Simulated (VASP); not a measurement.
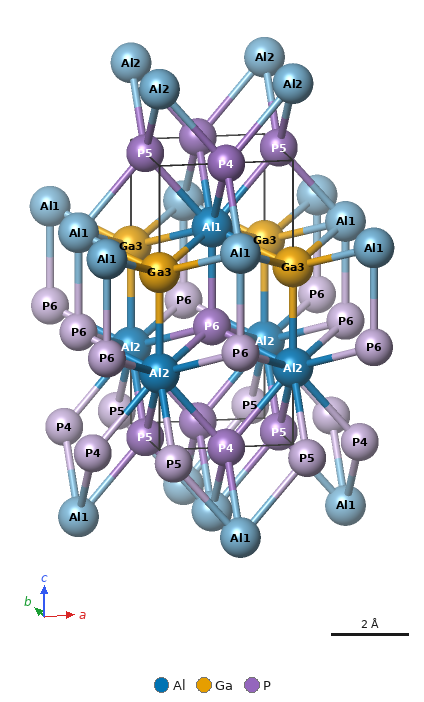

**Figure 1.** The starting structure (ball-and-stick view of the cell of the calculation, seen slightly off an axis; neighbours outside the cell are drawn fainter; atoms are numbered from 1 in the order of the input). An atom can appear more than once, as a periodic image.

Al2GaP3: geometry relaxation (part 1 of 3)

Al2GaP3 (P4mm, 6 atoms in the cell), computed with Kohn-Sham DFT of a periodic cell, PBE, VASP PAW PBE potentials, recommended, no spin polarisation (VASP 6.6.1).

The structure was made by swapping elements on the sites of another compound; it need not be a known phase.

### OSZICAR
```
N       E                     dE             d eps       ncg     rms          rms(c)
DAV:   1     0.195400013717E+03    0.19540E+03   -0.14925E+04   504   0.183E+03
DAV:   2    -0.369807467577E+01   -0.19910E+03   -0.19136E+03   572   0.400E+02
DAV:   3    -0.251165910980E+02   -0.21419E+02   -0.20603E+02   639   0.988E+01
DAV:   4    -0.259724437330E+02   -0.85585E+00   -0.83792E+00   607   0.187E+01
DAV:   5    -0.260025523530E+02   -0.30109E-01   -0.29963E-01   649   0.368E+00    0.727E+00
RMM:   6    -0.257752261403E+02    0.22733E+00   -0.56837E-01   624   0.394E+00    0.442E+00
RMM:   7    -0.257450864407E+02    0.30140E-01   -0.90841E-02   648   0.167E+00    0.187E+00
RMM:   8    -0.257389361848E+02    0.61503E-02   -0.50233E-02   695   0.107E+00    0.214E-01
RMM:   9    -0.257379074694E+02    0.10287E-02   -0.87923E-03   657   0.721E-01    0.111E-01
RMM:  10    -0.257379392315E+02   -0.31762E-04   -0.30343E-03   637   0.318E-01    0.733E-02
RMM:  11    -0.257379860653E+02   -0.46834E-04   -0.71868E-04   483   0.175E-01
   1 F= -.25737986E+02 E0= -.25722831E+02  d E =-.257380E+02
       N       E                     dE             d eps       ncg     rms          rms(c)
DAV:   1    -0.257645269734E+02   -0.26588E-01   -0.58276E+00   587   0.137E+01    0.281E-01
RMM:   2    -0.257738036996E+02   -0.92767E-02   -0.10770E-01   595   0.233E+00    0.154E-01
RMM:   3    -0.257754410415E+02   -0.16373E-02   -0.24564E-02   646   0.119E+00    0.587E-02
RMM:   4    -0.257759730053E+02   -0.53196E-03   -0.71432E-03   607   0.593E-01    0.468E-02
RMM:   5    -0.257759879245E+02   -0.14919E-04   -0.82447E-04   433   0.228E-01
   2 F= -.25775988E+02 E0= -.25762983E+02  d E =-.380019E-01
       N       E                     dE             d eps       ncg     rms          rms(c)
DAV:   1    -0.257132047070E+02    0.62768E-01   -0.60081E+01   605   0.529E+01    0.939E-01
RMM:   2    -0.258133666142E+02   -0.10016E+00   -0.11815E+00   597   0.822E+00    0.337E-01
RMM:   3    -0.258315986465E+02   -0.18232E-01   -0.20745E-01   681   0.273E+00    0.217E-01
RMM:   4    -0.258327066602E+02   -0.11080E-02   -0.24164E-02   718   0.122E+00    0.113E-01
RMM:   5    -0.258326735658E+02    0.33094E-04   -0.41225E-03   651   0.532E-01    0.326E-02
RMM:   6    -0.258327380741E+02   -0.64508E-04   -0.93315E-04   495   0.260E-01
   3 F= -.25832738E+02 E0= -.25827076E+02  d E =-.947520E-01
       N       E                     dE             d eps       ncg     rms          rms(c)
DAV:   1    -0.258556186243E+02   -0.22945E-01   -0.23908E+00   587   0.932E+00    0.507E-01
RMM:   2    -0.258557965009E+02   -0.17788E-03   -0.50370E-02   625   0.178E+00    0.273E-01
RMM:   3    -0.258549194550E+02    0.87705E-03   -0.12635E-02   610   0.100E+00    0.591E-02
RMM:   4    -0.258551857802E+02   -0.26633E-03   -0.46372E-03   614   0.550E-01    0.484E-02
RMM:   5    -0.258552257142E+02   -0.39934E-04   -0.75205E-04   426   0.235E-01
   4 F= -.25855226E+02 E0= -.25849873E+02  d E =-.224876E-01
       N       E                     dE             d eps       ncg     rms          rms(c)
DAV:   1    -0.258802554187E+02   -0.25070E-01   -0.52520E+00   552   0.138E+01    0.760E-01
RMM:   2    -0.258809257024E+02   -0.67028E-03   -0.11611E-01   628   0.270E+00    0.410E-01
RMM:   3    -0.258789886042E+02    0.19371E-02   -0.29801E-02   615   0.151E+00    0.857E-02
RMM:   4    -0.258795290055E+02   -0.54040E-03   -0.97615E-03   690   0.804E-01    0.749E-02
RMM:   5    -0.258796540599E+02   -0.12505E-03   -0.19497E-03   531   0.339E-01    0.427E-02
RMM:   6    -0.258796554029E+02   -0.13430E-05   -0.23411E-04   341   0.154E-01
   5 F= -.25879655E+02 E0= -.25874508E+02  d E =-.469173E-01
       N       E                     dE             d eps       ncg     rms          rms(c)
DAV:   1    -0.258910438086E+02   -0.11390E-01   -0.21389E+01   578   0.283E+01    0.159E+00
RMM:   2    -0.258927292086E+02   -0.16854E-02   -0.49447E-01   607   0.527E+00    0.786E-01
RMM:   3    -0.258890185399E+02    0.37107E-02   -0.11963E-01   642   0.257E+00    0.196E-01
RMM:   4    -0.258900340428E+02   -0.10155E-02   -0.21228E-02   704   0.120E+00    0.123E-01
RMM:   5    -0.258903322896E+02   -0.29825E-03   -0.45568E-03   680   0.550E-01    0.880E-02
RMM:   6    -0.258903911745E+02   -0.58885E-04   -0.10243E-03   527   0.298E-01    0.341E-02
RMM:   7    -0.258903814559E+02    0.97186E-05   -0.34993E-04   366   0.174E-01
   6 F= -.25890381E+02 E0= -.25884258E+02  d E =-.576434E-01
       N       E                     dE             d eps       ncg     rms          rms(c)
DAV:   1    -0.258931678916E+02   -0.27767E-02   -0.20269E+00   602   0.929E+00    0.498E-01
RMM:   2    -0.258929136781E+02    0.25421E-03   -0.45102E-02   616   0.179E+00    0.236E-01
RMM:   3    -0.258930081448E+02   -0.94467E-04   -0.14848E-02   639   0.868E-01    0.796E-02
RMM:   4    -0.258929925702E+02    0.15575E-04   -0.15774E-03   529   0.339E-01    0.379E-02
RMM:   5    -0.258930060692E+02   -0.13499E-04   -0.34166E-04   352   0.180E-01
   7 F= -.25893006E+02 E0= -.25887428E+02  d E =-.602680E-01
       N       E                     dE             d eps       ncg     rms          rms(c)
DAV:   1    -0.259398764813E+02   -0.46884E-01   -0.77549E-01   633   0.853E+00    0.942E-01
RMM:   2    -0.259212379283E+02    0.18639E-01   -0.62001E-02   608   0.232E+00    0.463E-01
RMM:   3    -0.259157753478E+02    0.54626E-02   -0.18414E-02   598   0.104E+00    0.124E-01
RMM:   4    -0.259154892969E+02    0.28605E-03   -0.30905E-03   646   0.448E-01    0.649E-02
RMM:   5    -0.259154610627E+02    0.28234E-04   -0.63741E-04   452   0.222E-01
   8 F= -.25915461E+02 E0= -.25908758E+02  d E =-.224550E-01
       N       E                     dE             d eps       ncg     rms          rms(c)
DAV:   1    -0.259171930369E+02   -0.17037E-02   -0.26500E-02   668   0.158E+00    0.172E-01
RMM:   2    -0.259165673936E+02    0.62564E-03   -0.22538E-03   591   0.433E-01    0.845E-02
RMM:   3    -0.259163850462E+02    0.18235E-03   -0.63893E-04   486   0.202E-01    0.233E-02
RMM:   4    -0.259163775553E+02    0.74909E-05   -0.16099E-04   291   0.115E-01
   9 F= -.25916378E+02 E0= -.25909334E+02  d E =-.233715E-01
       N       E                     dE             d eps       ncg     rms          rms(c)
DAV:   1    -0.259185373882E+02   -0.21523E-02   -0.99581E-02   625   0.300E+00    0.335E-01
RMM:   2    -0.259162329040E+02    0.23045E-02   -0.80183E-03   605   0.827E-01    0.165E-01
RMM:   3    -0.259155499571E+02    0.68295E-03   -0.22351E-03   570   0.364E-01    0.461E-02
RMM:   4    -0.259155102722E+02    0.39685E-04   -0.43418E-04   398   0.184E-01
  10 F= -.25915510E+02 E0= -.25907552E+02  d E =-.225042E-01
       N       E                     dE             d eps       ncg     rms          rms(c)
DAV:   1    -0.259183014140E+02   -0.27515E-02   -0.57698E-02   615   0.224E+00    0.258E-01
RMM:   2    -0.259169096577E+02    0.13918E-02   -0.45042E-03   607   0.626E-01    0.125E-01
RMM:   3    -0.259165125947E+02    0.39706E-03   -0.13181E-03   557   0.276E-01    0.325E-02
RMM:   4    -0.259164937453E+02    0.18849E-04   -0.23855E-04   319   0.139E-01
  11 F= -.25916494E+02 E0= -.25909222E+02  d E =-.234877E-01
       N       E                     dE             d eps       ncg     rms          rms(c)
DAV:   1    -0.259226299991E+02   -0.61174E-02   -0.93380E-02   580   0.239E+00    0.345E-01
RMM:   2    -0.259205049448E+02    0.21251E-02   -0.48600E-03   613   0.622E-01    0.186E-01
RMM:   3    -0.259195535213E+02    0.95142E-03   -0.19619E-03   584   0.333E-01    0.350E-02
RMM:   4    -0.259195453193E+02    0.82020E-05   -0.41241E-04   380   0.174E-01
  12 F= -.25919545E+02 E0= -.25912026E+02  d E =-.305157E-02
```

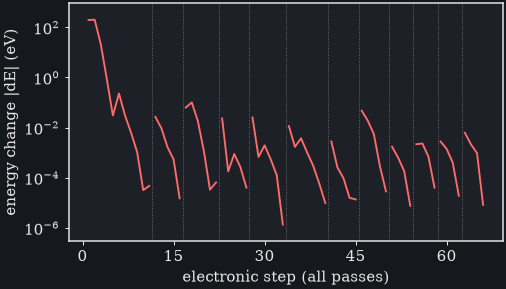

**Figure 2.** Convergence of the self-consistent field: energy change |dE| against the electronic step. Each stretch between dotted lines is the SCF of one geometry step of a relaxation. The 12 ionic steps take 4 to 11 electronic steps each. The density is held fixed in the first few steps, and dE rises again when its update begins.

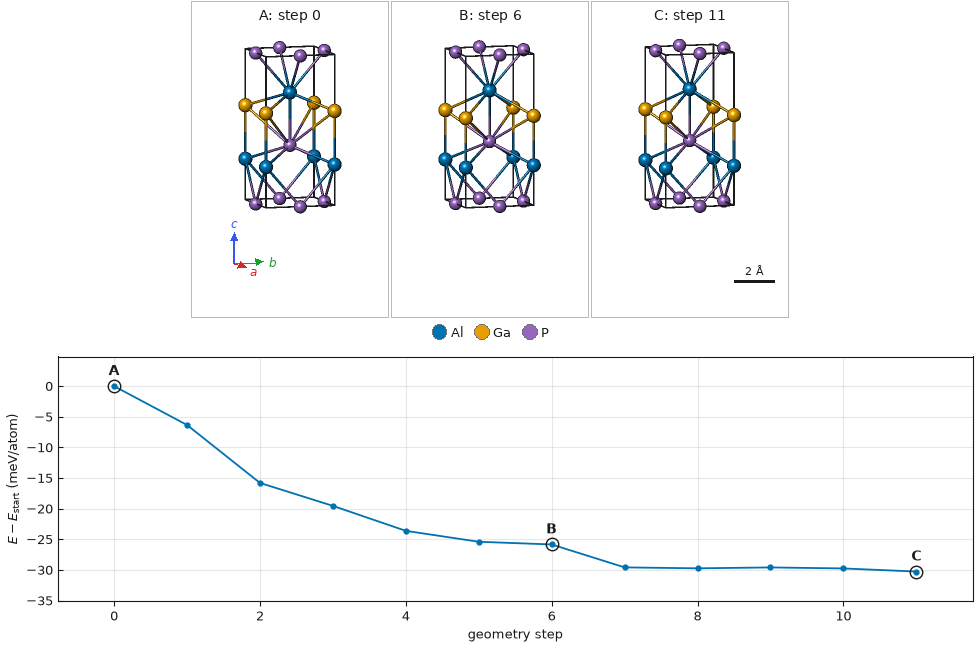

**Figure 3.** Frames of the relaxation (ball-and-stick view of the cell of the calculation, seen slightly off an axis) above the curves, on which the letters mark them (steps are counted from 0).

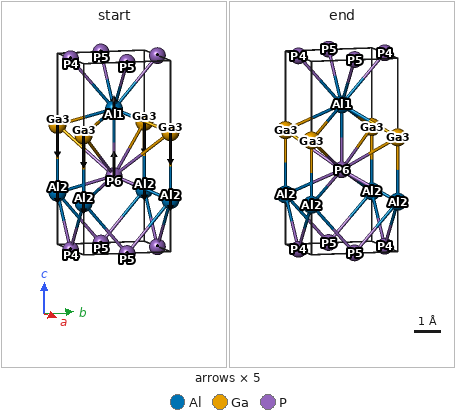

**Figure 4.** Before (left) and after (right) the relaxation, at one scale (ball-and-stick view of the cell of the calculation, seen slightly off an axis). The black arrows give the displacements (without the part carried along by the change of the cell), magnified 5 times. After 11 geometry steps the energy has fallen by 30.3 meV per atom. The largest force component goes from 0.79 to 0.071 eV/Å. The atom that moves furthest relative to the cell is Ga3 (0.26 Å). Largest moves by element: Ga 0.26 Å, P 0.20 Å, Al 0.11 Å. Cell: a = b 3.583 → 3.560 Å (−0.7 %), c 7.608 → 7.697 Å (+1.2 %). Volume −0.2 %. Among the contacts that change: Ga3–P6 3.151 → 2.896 Å, Al2–Ga3 2.700 → 2.560 Å, Al1–Ga3 2.653 → 2.775 Å, Al2–P6 2.665 → 2.758 Å. The space group stays P4mm (No. 99). (Atoms are counted from 1 in the order of the input.)

### Parts of OUTCAR
```
PREC = Normal
   ENCUT = 520
   EDIFF = 1E-4
   ISMEAR = 0
   LREAL = F
   LASPH = T
   NELM = 60
   ISIF = 3
   GGA = PE
   IBRION = 2
   NSW = 24
   EDIFFG = -0.08

 ion  position               nearest neighbor table
   1  0.500  0.500  0.729-   3 2.65   3 2.65   3 2.65   3 2.65   6 2.66   4 2.73   4 2.73   5 2.73
                             5 2.73
   2  0.000  0.000  0.270-   6 2.67   6 2.67   6 2.67   6 2.67   3 2.70   5 2.74   4 2.74   4 2.74
                             5 2.74
   3  0.000  0.000  0.625-   1 2.65   1 2.65   1 2.65   1 2.65   2 2.70
   4  0.500  0.000  0.999-   5 2.53   5 2.53   5 2.53   5 2.53   1 2.73   1 2.73   2 2.74   2 2.74

   5  0.000  0.500  0.999-   4 2.53   4 2.53   4 2.53   4 2.53   1 2.73   1 2.73   2 2.74   2 2.74

   6  0.500  0.500  0.379-   1 2.66   2 2.67   2 2.67   2 2.67   2 2.67

  LATTYP: Found a simple tetragonal cell.
 ALAT       =     3.5834826800
 C/A-ratio  =     2.1229862732

  Lattice vectors:

 A1 = (   3.5834826800,   0.0000000000,   0.0000000000)
 A2 = (   0.0000000000,   3.5834826800,   0.0000000000)
 A3 = (   0.0000000000,   0.0000000000,   7.6076845400)

Analysis of symmetry for initial positions (statically):
=====================================================================
 Subroutine PRICEL returns:
 Original cell was already a primitive cell.

 Routine SETGRP: Setting up the symmetry group for a
 simple tetragonal supercell.

 Subroutine GETGRP returns: Found  8 space group operations
 (whereof  8 operations were pure point group operations)
 out of a pool of 16 trial point group operations.

The static configuration has the point symmetry C_4v.

Analysis of symmetry for dynamics (positions and initial velocities):
=====================================================================
 Subroutine PRICEL returns:
 Original cell was already a primitive cell.

 Routine SETGRP: Setting up the symmetry group for a
 simple tetragonal supercell.

 Subroutine GETGRP returns: Found  8 space group operations
 (whereof  8 operations were pure point group operations)
 out of a pool of 16 trial point group operations.

The dynamic configuration has the point symmetry C_4v.

 Subroutine INISYM returns: Found  8 space group operations
 (whereof  8 operations are pure point group operations),
 and found     1 'primitive' translations

----------------------------------------------------------------------------------------

                                     Primitive cell

  volume of cell :      97.6929

  direct lattice vectors                    reciprocal lattice vectors
     3.583482680  0.000000000  0.000000000     0.279058137  0.000000000  0.000000000
     0.000000000  3.583482680  0.000000000     0.000000000  0.279058137  0.000000000
     0.000000000  0.000000000  7.607684540     0.000000000  0.000000000  0.131446039

  length of vectors
     3.583482680  3.583482680  7.607684540     0.279058137  0.279058137  0.131446039

  position of ions in fractional coordinates (direct lattice)
     0.500000000  0.500000000  0.728600980
     0.000000000  0.000000000  0.270239000
     0.000000000  0.000000000  0.625150020
     0.500000000  0.000000000  0.998561020
     0.000000000  0.500000000  0.998561020
     0.500000000  0.500000000  0.378887000

  ion indices of the primitive-cell ions
   primitive index   ion index
                 1           1
                 2           2
                 3           3
                 4           4
                 5           5
                 6           6

----------------------------------------------------------------------------------------

 KPOINTS: regular mesh

Automatic generation of k-mesh.
 Grid dimensions read from file:
 generate k-points for:    4    4    2

 Generating k-lattice:

  Cartesian coordinates                     Fractional coordinates (reciprocal lattice)
     0.069764534  0.000000000  0.000000000     0.250000000  0.000000000  0.000000000
     0.000000000  0.069764534  0.000000000     0.000000000  0.250000000  0.000000000
     0.000000000  0.000000000  0.065723020     0.000000000  0.000000000  0.500000000

  Length of vectors
     0.069764534  0.069764534  0.065723020

  Shift w.r.t. Gamma in fractional coordinates (k-lattice)
     0.000000000  0.000000000  0.000000000

 Subroutine IBZKPT returns following result:
 ===========================================

 Found     12 irreducible k-points:

 Following reciprocal coordinates:
            Coordinates               Weight
  0.000000  0.000000  0.000000      1.000000
  0.250000  0.000000  0.000000      4.000000
  0.500000  0.000000  0.000000      2.000000
  0.250000  0.250000  0.000000      4.000000
  0.500000  0.250000  0.000000      4.000000
  0.500000  0.500000  0.000000      1.000000
  0.000000  0.000000  0.500000      1.000000
  0.250000  0.000000  0.500000      4.000000
  0.500000  0.000000  0.500000      2.000000
  0.250000  0.250000  0.500000      4.000000
  0.500000  0.250000  0.500000      4.000000
  0.500000  0.500000  0.500000      1.000000
```

Timing: the PBE cell relaxation behind this (6 atoms in its input) needed 83 s on one MPI rank of Intel Xeon Platinum 8259CL (Skylake/Cascade Lake). Launch command: `mpirun -np 1 vasp_std > vasp.out`. The host was shared, so the time is rough.

A closer look at the VASP input:

The output of the VASP run above holds a warning:

```
Your highest band is occupied at some k-points! Unless you are
performing a calculation for an insulator or semiconductor, without
unoccupied bands, you have included TOO FEW BANDS!! Please increase
the parameter NBANDS in file INCAR to ensure that the highest band
is unoccupied at all k-points. It is always recommended to include
a few unoccupied bands to accelerate the convergence of
molecular-dynamics runs (even for insulators or semiconductors),
since the presence of unoccupied bands improves wavefunction
prediction and helps to suppress 'band-crossings'.
```

With 21 bands the highest one wasn't always empty. A run without an empty band can't tell whether further states should be occupied, and if they should, its results are off.

So the calculation was run again with this line in the INCAR, all else as before:

```
NBANDS = 30
```

The warning no longer appears.

|  | first run | second run |
| --- | --- | --- |
| energy per atom, σ → 0 (eV) | -4.3187 | -4.3189 |
| relaxed length of the first cell vector (Å) | 3.560 | 3.567 |
| relaxed length of the third cell vector (Å) | 7.697 | 7.660 |

Here the values hardly move, which could only be known by checking. The table's cell vectors are those of the input file, which needn't be the axes named or drawn above.

Both runs used VASP 6.6.1, the later one in a build with local bug fixes. The second took 67 s on one core of an Intel Xeon Platinum 8375C, on a shared host.
